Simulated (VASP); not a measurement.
**Geometry relaxation, with input and output: HfScBr$_{3}$ (part 1 of 3)**

HfScBr$_{3}$ (Pm-3m, 5 atoms in the cell), computed with Kohn-Sham DFT of a periodic cell, PBE, VASP PAW PBE potentials, recommended, no spin polarisation (VASP 6.6.1).

The structure was made by swapping elements on the sites of another compound; it need not be a known phase. It belongs to a series of runs on one base structure; here: species swapped into the Sc3InB type (Pm-3m, No. 221).

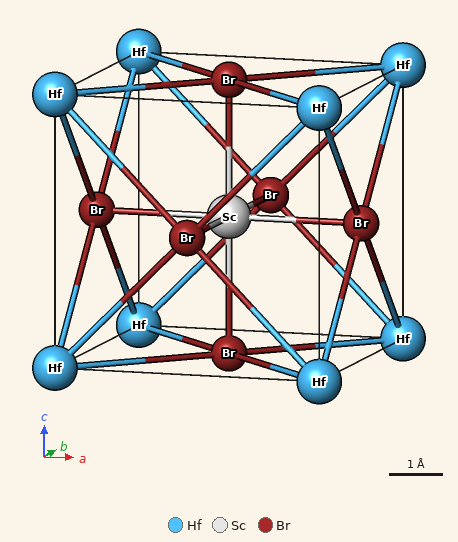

The structure as given in the input (ball-and-stick view of the cell of the calculation, seen slightly off an axis).

INCAR
```
SYSTEM = HfScBr3
ALGO = Fast ; EDIFF = 1E-6
EDIFFG = -0.01 ; ENCUT = 600
GGA = PE ; IBRION = 2
ISIF = 3 ; ISMEAR = 0
LASPH = .True. ; LCHARG = .False.
LREAL = .False. ; LWAVE = .False.
NELM = 60 ; NSW = 100
PREC = Accurate ; SIGMA = 0.1
```

KPOINTS
```
k-points
0
Gamma
  8 8 8
  0 0 0
```

POSCAR
```
HfScBr3
1.0
    5.3242365300      0.0000000000      0.0000000000
    0.0000000000      5.3242365300      0.0000000000
    0.0000000000      0.0000000000      5.3242365300
Hf Sc Br
1 1 3
Direct
    0.0000000000      0.0000000000      0.0000000000
    0.5000000000      0.5000000000      0.5000000000
    0.0000000000      0.5000000000      0.5000000000
    0.5000000000      0.0000000000      0.5000000000
    0.5000000000      0.5000000000      0.0000000000
```

Run on 1 thread of Intel Xeon (Sapphire Rapids), 256 GiB of memory available, shared host.

Command:
```bash
mpirun -np 1 vasp_std > vasp.out
```

OSZICAR
```
N       E                     dE             d eps       ncg     rms          rms(c)
DAV:   1     0.469295789606E+03    0.46930E+03   -0.20845E+04  1750   0.168E+03
DAV:   2     0.464507403979E+02   -0.42285E+03   -0.41908E+03  1774   0.456E+02
DAV:   3    -0.204505379371E+02   -0.66901E+02   -0.66083E+02  2578   0.144E+02
DAV:   4    -0.240866933962E+02   -0.36362E+01   -0.35902E+01  2388   0.363E+01
DAV:   5    -0.243316213669E+02   -0.24493E+00   -0.23678E+00  2660   0.794E+00    0.110E+01
RMM:   6    -0.218509982840E+02    0.24806E+01   -0.63664E+00  2236   0.136E+01    0.622E+00
RMM:   7    -0.218360595975E+02    0.14939E-01   -0.55943E+00  2503   0.130E+01    0.405E+00
RMM:   8    -0.217964110989E+02    0.39648E-01   -0.11311E+00  2483   0.595E+00    0.332E+00
RMM:   9    -0.217598137218E+02    0.36597E-01   -0.37302E-01  2279   0.345E+00    0.160E+00
RMM:  10    -0.217754115424E+02   -0.15598E-01   -0.18928E-01  2564   0.183E+00    0.229E-01
RMM:  11    -0.217838176209E+02   -0.84061E-02   -0.91776E-02  2597   0.736E-01    0.198E-01
RMM:  12    -0.217927901450E+02   -0.89725E-02   -0.89936E-02  2770   0.442E-01    0.184E-01
RMM:  13    -0.217972933766E+02   -0.45032E-02   -0.49559E-02  2475   0.321E-01    0.170E-01
RMM:  14    -0.218023045609E+02   -0.50112E-02   -0.48333E-02  2520   0.325E-01    0.137E-01
RMM:  15    -0.218062363714E+02   -0.39318E-02   -0.42107E-02  2441   0.285E-01    0.629E-02
RMM:  16    -0.218101886343E+02   -0.39523E-02   -0.39770E-02  2409   0.197E-01    0.926E-02
RMM:  17    -0.218130904585E+02   -0.29018E-02   -0.28669E-02  2339   0.157E-01    0.143E-01
RMM:  18    -0.218156735595E+02   -0.25831E-02   -0.26847E-02  2198   0.139E-01    0.137E-01
RMM:  19    -0.218174719422E+02   -0.17984E-02   -0.20676E-02  2621   0.130E-01    0.107E-01
RMM:  20    -0.218196074531E+02   -0.21355E-02   -0.21039E-02  2030   0.103E-01    0.133E-01
RMM:  21    -0.218210245747E+02   -0.14171E-02   -0.13991E-02  1615   0.870E-02    0.157E-01
RMM:  22    -0.218224392228E+02   -0.14146E-02   -0.13690E-02  1331   0.748E-02    0.182E-01
RMM:  23    -0.218234699814E+02   -0.10308E-02   -0.10127E-02  1323   0.675E-02    0.200E-01
RMM:  24    -0.218244116592E+02   -0.94168E-03   -0.96323E-03  1319   0.602E-02    0.213E-01
RMM:  25    -0.218251952423E+02   -0.78358E-03   -0.75756E-03  1306   0.558E-02    0.230E-01
RMM:  26    -0.218258844028E+02   -0.68916E-03   -0.70538E-03  1264   0.496E-02    0.242E-01
RMM:  27    -0.218264596637E+02   -0.57526E-03   -0.57185E-03  1203   0.464E-02    0.255E-01
RMM:  28    -0.218269628590E+02   -0.50320E-03   -0.52650E-03  1154   0.420E-02    0.265E-01
RMM:  29    -0.218274015861E+02   -0.43873E-03   -0.43755E-03  1116   0.401E-02    0.276E-01
RMM:  30    -0.218277819309E+02   -0.38034E-03   -0.39971E-03  1059   0.361E-02    0.284E-01
RMM:  31    -0.218281208941E+02   -0.33896E-03   -0.33907E-03  1045   0.351E-02    0.293E-01
RMM:  32    -0.218284121355E+02   -0.29124E-03   -0.30805E-03  1064   0.312E-02    0.301E-01
RMM:  33    -0.218286778318E+02   -0.26570E-03   -0.26558E-03  1035   0.306E-02    0.309E-01
RMM:  34    -0.218289030801E+02   -0.22525E-03   -0.24014E-03   992   0.272E-02    0.315E-01
RMM:  35    -0.218291122344E+02   -0.20915E-03   -0.20918E-03   975   0.267E-02    0.321E-01
RMM:  36    -0.218292869976E+02   -0.17476E-03   -0.18787E-03   935   0.238E-02    0.326E-01
RMM:  37    -0.218294524318E+02   -0.16543E-03   -0.16538E-03   922   0.234E-02    0.332E-01
RMM:  38    -0.218295874140E+02   -0.13498E-03   -0.14771E-03   941   0.209E-02    0.337E-01
RMM:  39    -0.218297161981E+02   -0.12878E-03   -0.13136E-03   941   0.206E-02    0.342E-01
RMM:  40    -0.218298244061E+02   -0.10821E-03   -0.11700E-03   845   0.187E-02    0.346E-01
RMM:  41    -0.218299171214E+02   -0.92715E-04   -0.10455E-03  1036   0.182E-02    0.349E-01
RMM:  42    -0.218299924027E+02   -0.75281E-04   -0.92778E-04  1059   0.170E-02    0.352E-01
RMM:  43    -0.218299804834E+02    0.11919E-04   -0.81053E-04  1246   0.180E-02    0.351E-01
RMM:  44    -0.218299108317E+02    0.69652E-04   -0.70506E-04  1271   0.204E-02    0.347E-01
RMM:  45    -0.218299712425E+02   -0.60411E-04   -0.64755E-04  1215   0.234E-02    0.350E-01
RMM:  46    -0.218299961403E+02   -0.24898E-04   -0.56366E-04  1143   0.160E-02    0.350E-01
RMM:  47    -0.218302054627E+02   -0.20932E-03   -0.56731E-04  1260   0.212E-02    0.361E-01
RMM:  48    -0.218302544232E+02   -0.48960E-04   -0.47214E-04  1200   0.149E-02    0.364E-01
RMM:  49    -0.218302531897E+02    0.12335E-05   -0.43386E-04  1081   0.128E-02    0.364E-01
RMM:  50    -0.218300940160E+02    0.15917E-03   -0.34818E-04  1284   0.202E-02    0.355E-01
RMM:  51    -0.218298418939E+02    0.25212E-03   -0.32524E-04  1733   0.210E-02    0.341E-01
RMM:  52    -0.218298549621E+02   -0.13068E-04   -0.28775E-04  1352   0.244E-02    0.340E-01
RMM:  53    -0.218298923223E+02   -0.37360E-04   -0.25700E-04  1251   0.126E-02    0.342E-01
RMM:  54    -0.218299284097E+02   -0.36087E-04   -0.22369E-04  1157   0.131E-02    0.343E-01
RMM:  55    -0.218299218777E+02    0.65319E-05   -0.20186E-04   995   0.967E-03    0.343E-01
RMM:  56    -0.218302658869E+02   -0.34401E-03   -0.21099E-04  1331   0.198E-02    0.361E-01
RMM:  57    -0.218303752539E+02   -0.10937E-03   -0.19035E-04  1311   0.178E-02    0.367E-01
RMM:  58    -0.218304292193E+02   -0.53965E-04   -0.16790E-04  1244   0.168E-02    0.371E-01
RMM:  59    -0.218302469745E+02    0.18224E-03   -0.13784E-04  1242   0.177E-02    0.362E-01
RMM:  60    -0.218302712318E+02   -0.24257E-04   -0.14491E-04  1162   0.967E-03
   1 F= -.21830271E+02 E0= -.21805913E+02  d E =-.218303E+02
       N       E                     dE             d eps       ncg     rms          rms(c)
DAV:   1    -0.219770624435E+02   -0.14682E+00   -0.34574E+00  2573   0.160E+01    0.249E+00
RMM:   2    -0.219095521485E+02    0.67510E-01   -0.52285E-01  2207   0.682E+00    0.155E+00
RMM:   3    -0.218353443865E+02    0.74208E-01   -0.94268E-02  2062   0.309E+00    0.705E-01
RMM:   4    -0.218274063817E+02    0.79380E-02   -0.14532E-01  2268   0.218E+00    0.356E-01
RMM:   5    -0.218285835134E+02   -0.11771E-02   -0.15244E-02  2531   0.725E-01    0.291E-01
RMM:   6    -0.218288324335E+02   -0.24892E-03   -0.58662E-03  2503   0.389E-01    0.110E-01
RMM:   7    -0.218292112470E+02   -0.37881E-03   -0.40102E-03  2665   0.174E-01    0.614E-02
RMM:   8    -0.218294013346E+02   -0.19009E-03   -0.19160E-03  2613   0.948E-02    0.514E-02
RMM:   9    -0.218295232899E+02   -0.12196E-03   -0.10439E-03  2218   0.790E-02    0.264E-02
RMM:  10    -0.218296371210E+02   -0.11383E-03   -0.12562E-03  2074   0.550E-02    0.240E-02
RMM:  11    -0.218297272590E+02   -0.90138E-04   -0.96058E-04  1618   0.372E-02    0.296E-02
RMM:  12    -0.218297999748E+02   -0.72716E-04   -0.66839E-04  1424   0.321E-02    0.433E-02
RMM:  13    -0.218298217619E+02   -0.21787E-04   -0.33823E-04  1446   0.328E-02    0.402E-02
RMM:  14    -0.218298311918E+02   -0.94299E-05   -0.30313E-04  1886   0.315E-02    0.308E-02
RMM:  15    -0.218298771515E+02   -0.45960E-04   -0.26188E-04  1412   0.325E-02    0.468E-02
RMM:  16    -0.218298659566E+02    0.11195E-04   -0.15532E-04  1396   0.286E-02    0.352E-02
RMM:  17    -0.218298631216E+02    0.28349E-05   -0.13010E-04  1647   0.216E-02    0.261E-02
RMM:  18    -0.218298536791E+02    0.94426E-05   -0.90339E-05  2310   0.494E-02    0.610E-03
RMM:  19    -0.218298607337E+02   -0.70546E-05   -0.74752E-05  1436   0.327E-02    0.711E-03
RMM:  20    -0.218298694987E+02   -0.87651E-05   -0.64518E-05  1380   0.180E-02    0.139E-02
RMM:  21    -0.218298689828E+02    0.51597E-06   -0.36969E-05  1288   0.177E-02    0.647E-03
RMM:  22    -0.218298713760E+02   -0.23933E-05   -0.34428E-05  1330   0.129E-02    0.214E-03
RMM:  23    -0.218298739031E+02   -0.25271E-05   -0.26568E-05  1279   0.135E-02    0.166E-03
RMM:  24    -0.218298765565E+02   -0.26534E-05   -0.26646E-05  1235   0.892E-03    0.131E-03
RMM:  25    -0.218298787782E+02   -0.22217E-05   -0.21619E-05  1178   0.818E-03    0.278E-03
RMM:  26    -0.218298806367E+02   -0.18585E-05   -0.17930E-05  1101   0.577E-03    0.371E-03
RMM:  27    -0.218298819482E+02   -0.13115E-05   -0.15034E-05  1077   0.589E-03    0.296E-03
RMM:  28    -0.218298829862E+02   -0.10380E-05   -0.12844E-05  1140   0.593E-03    0.768E-04
RMM:  29    -0.218298841206E+02   -0.11344E-05   -0.11672E-05  1035   0.608E-03    0.703E-04
RMM:  30    -0.218298850770E+02   -0.95634E-06   -0.97320E-06   975   0.498E-03
   2 F= -.21829885E+02 E0= -.21807639E+02  d E =0.386155E-03
       N       E                     dE             d eps       ncg     rms          rms(c)
DAV:   1    -0.218389880881E+02   -0.91040E-02   -0.20506E-01  2547   0.391E+00    0.589E-01
RMM:   2    -0.218360979906E+02    0.28901E-02   -0.22418E-02  2169   0.158E+00    0.427E-01
RMM:   3    -0.218312598859E+02    0.48381E-02   -0.54796E-03  2076   0.734E-01    0.199E-01
RMM:   4    -0.218306978584E+02    0.56203E-03   -0.97923E-03  2258   0.566E-01    0.956E-02
RMM:   5    -0.218307389667E+02   -0.41108E-04   -0.82905E-04  2497   0.185E-01    0.687E-02
RMM:   6    -0.218307432635E+02   -0.42968E-05   -0.31574E-04  2419   0.944E-02    0.226E-02
RMM:   7    -0.218307603864E+02   -0.17123E-04   -0.20088E-04  2408   0.518E-02    0.169E-02
RMM:   8    -0.218307681766E+02   -0.77902E-05   -0.83949E-05  1895   0.302E-02    0.161E-02
RMM:   9    -0.218307727635E+02   -0.45869E-05   -0.58852E-05  1872   0.318E-02    0.989E-03
RMM:  10    -0.218307757325E+02   -0.29690E-05   -0.42389E-05  1376   0.230E-02    0.329E-03
RMM:  11    -0.218307790744E+02   -0.33419E-05   -0.33641E-05  1269   0.156E-02    0.347E-03
RMM:  12    -0.218307813338E+02   -0.22594E-05   -0.22038E-05  1230   0.126E-02    0.566E-03
RMM:  13    -0.218307826353E+02   -0.13015E-05   -0.13357E-05  1198   0.978E-03    0.458E-03
RMM:  14    -0.218307836962E+02   -0.10610E-05   -0.12251E-05  1178   0.105E-02    0.487E-03
RMM:  15    -0.218307844308E+02   -0.73460E-06   -0.76682E-06  1100   0.587E-03
   3 F= -.21830784E+02 E0= -.21808191E+02  d E =-.513199E-03
       N       E                     dE             d eps       ncg     rms          rms(c)
DAV:   1    -0.218314581328E+02   -0.67444E-03   -0.15077E-02  2568   0.106E+00    0.155E-01
RMM:   2    -0.218311710868E+02    0.28705E-03   -0.14100E-03  2179   0.395E-01    0.985E-02
RMM:   3    -0.218309224797E+02    0.24861E-03   -0.39282E-04  2092   0.181E-01    0.555E-02
RMM:   4    -0.218308717159E+02    0.50764E-04   -0.58856E-04  2263   0.151E-01    0.246E-02
RMM:   5    -0.218308741176E+02   -0.24016E-05   -0.57282E-05  2339   0.492E-02    0.158E-02
RMM:   6    -0.218308739341E+02    0.18352E-06   -0.22428E-05  1914   0.307E-02    0.510E-03
RMM:   7    -0.218308749831E+02   -0.10490E-05   -0.13172E-05  1363   0.193E-02    0.429E-03
RMM:   8    -0.218308757886E+02   -0.80551E-06   -0.10369E-05  1240   0.183E-02    0.394E-03
RMM:   9    -0.218308763189E+02   -0.53035E-06   -0.50373E-06  1186   0.970E-03
   4 F= -.21830876E+02 E0= -.21808218E+02  d E =-.605087E-03
```

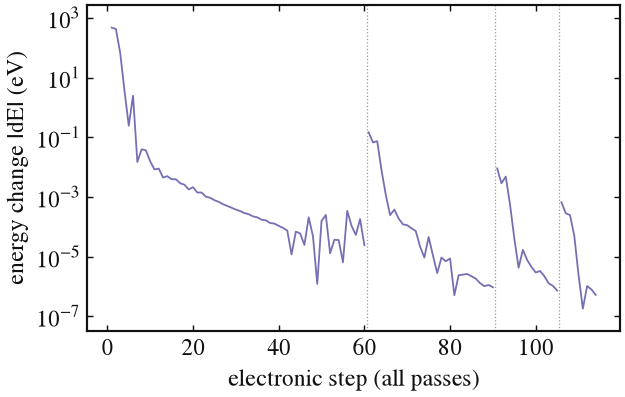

Convergence of the self-consistent field: energy change |dE| against the electronic step. Each stretch between dotted lines is the SCF of one geometry step of a relaxation. The 4 ionic steps take 9 to 60 electronic steps each. The density is held fixed in the first few steps, and dE rises again when its update begins.

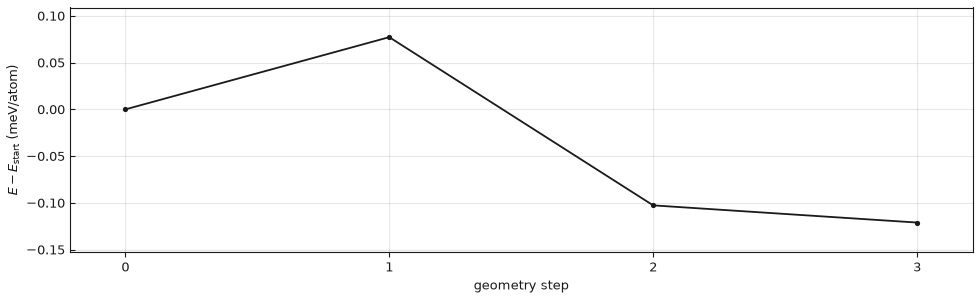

Progress of the relaxation, step by step (steps are counted from 0).

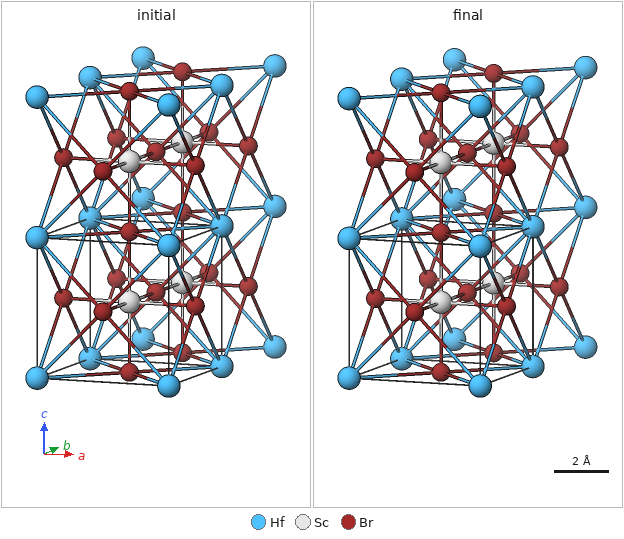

Before (left) and after (right) the relaxation, at one scale (ball-and-stick view of the cell of the calculation, repeated 1 × 2 × 2, seen slightly off an axis). No atom moves by more than 0.005 Å relative to the cell. Cell: a = b = c 5.324 → 5.297 Å (−0.5 %). Volume −1.5 %. Distances before and after: Hf1–Br3 3.765 → 3.745 Å, Sc2–Br3 2.662 → 2.648 Å. The space group stays Pm-3m (No. 221). The energy falls by 0.1 meV per atom in 3 geometry steps. (Atoms are counted from 1 in the order of the input.)

Parts of OUTCAR
```
SYSTEM = HfScBr3
   EDIFF = 1E-6
   EDIFFG = -0.01
   ENCUT = 600
   GGA = PE
   IBRION = 2
   ISIF = 3
   ISMEAR = 0
   LASPH = .True.
   LREAL = .False.
   NELM = 60
   NSW = 100
   PREC = Accurate

 ion  position               nearest neighbor table
   1  0.000  0.000  0.000-
   2  0.500  0.500  0.500-   3 2.66   4 2.66   5 2.66   5 2.66   4 2.66   3 2.66
   3  0.000  0.500  0.500-   2 2.66   2 2.66
   4  0.500  0.000  0.500-   2 2.66   2 2.66
   5  0.500  0.500  0.000-   2 2.66   2 2.66

  LATTYP: Found a simple cubic cell.
 ALAT       =     5.3242365300

  Lattice vectors:

 A1 = (   5.3242365300,   0.0000000000,   0.0000000000)
 A2 = (   0.0000000000,   5.3242365300,   0.0000000000)
 A3 = (   0.0000000000,   0.0000000000,   5.3242365300)

Analysis of symmetry for initial positions (statically):
=====================================================================
 Subroutine PRICEL returns:
 Original cell was already a primitive cell.

 Routine SETGRP: Setting up the symmetry group for a
 simple cubic supercell.

 Subroutine GETGRP returns: Found 48 space group operations
 (whereof 48 operations were pure point group operations)
 out of a pool of 48 trial point group operations.
```

(Continued in part 2 of 3.)

The PBE cell relaxation behind this (5 atoms in its input) took 20 min of wall time on one MPI rank of Intel Xeon Platinum 8488C (Sapphire Rapids). The machine was shared with other jobs.

Checking the settings:

There is a warning in the output of the VASP run above:

```
Your highest band is occupied at some k-points! Unless you are
performing a calculation for an insulator or semiconductor, without
unoccupied bands, you have included TOO FEW BANDS!! Please increase
the parameter NBANDS in file INCAR to ensure that the highest band
is unoccupied at all k-points. It is always recommended to include
a few unoccupied bands to accelerate the convergence of
molecular-dynamics runs (even for insulators or semiconductors),
since the presence of unoccupied bands improves wavefunction
prediction and helps to suppress 'band-crossings'.
```

With 25 bands the highest one wasn't always empty. A run without an empty band can't tell whether further states should be occupied, and if they should, its results are off.

So the calculation was run again with this line in the INCAR, and nothing else changed:

```
NBANDS = 35
```

The warning no longer appears.

|  | first run | second run |
| --- | --- | --- |
| energy per atom, σ → 0 (eV) | -4.3616 | -4.3616 |
| relaxed length of the first cell vector (Å) | 5.297 | 5.299 |

Here the values hardly move, which could only be known by checking.

Both runs used VASP 6.6.1, the later one in a build with local bug fixes. The second took 6.0 min on one core of an Intel Xeon 6975P-C, on a shared host.
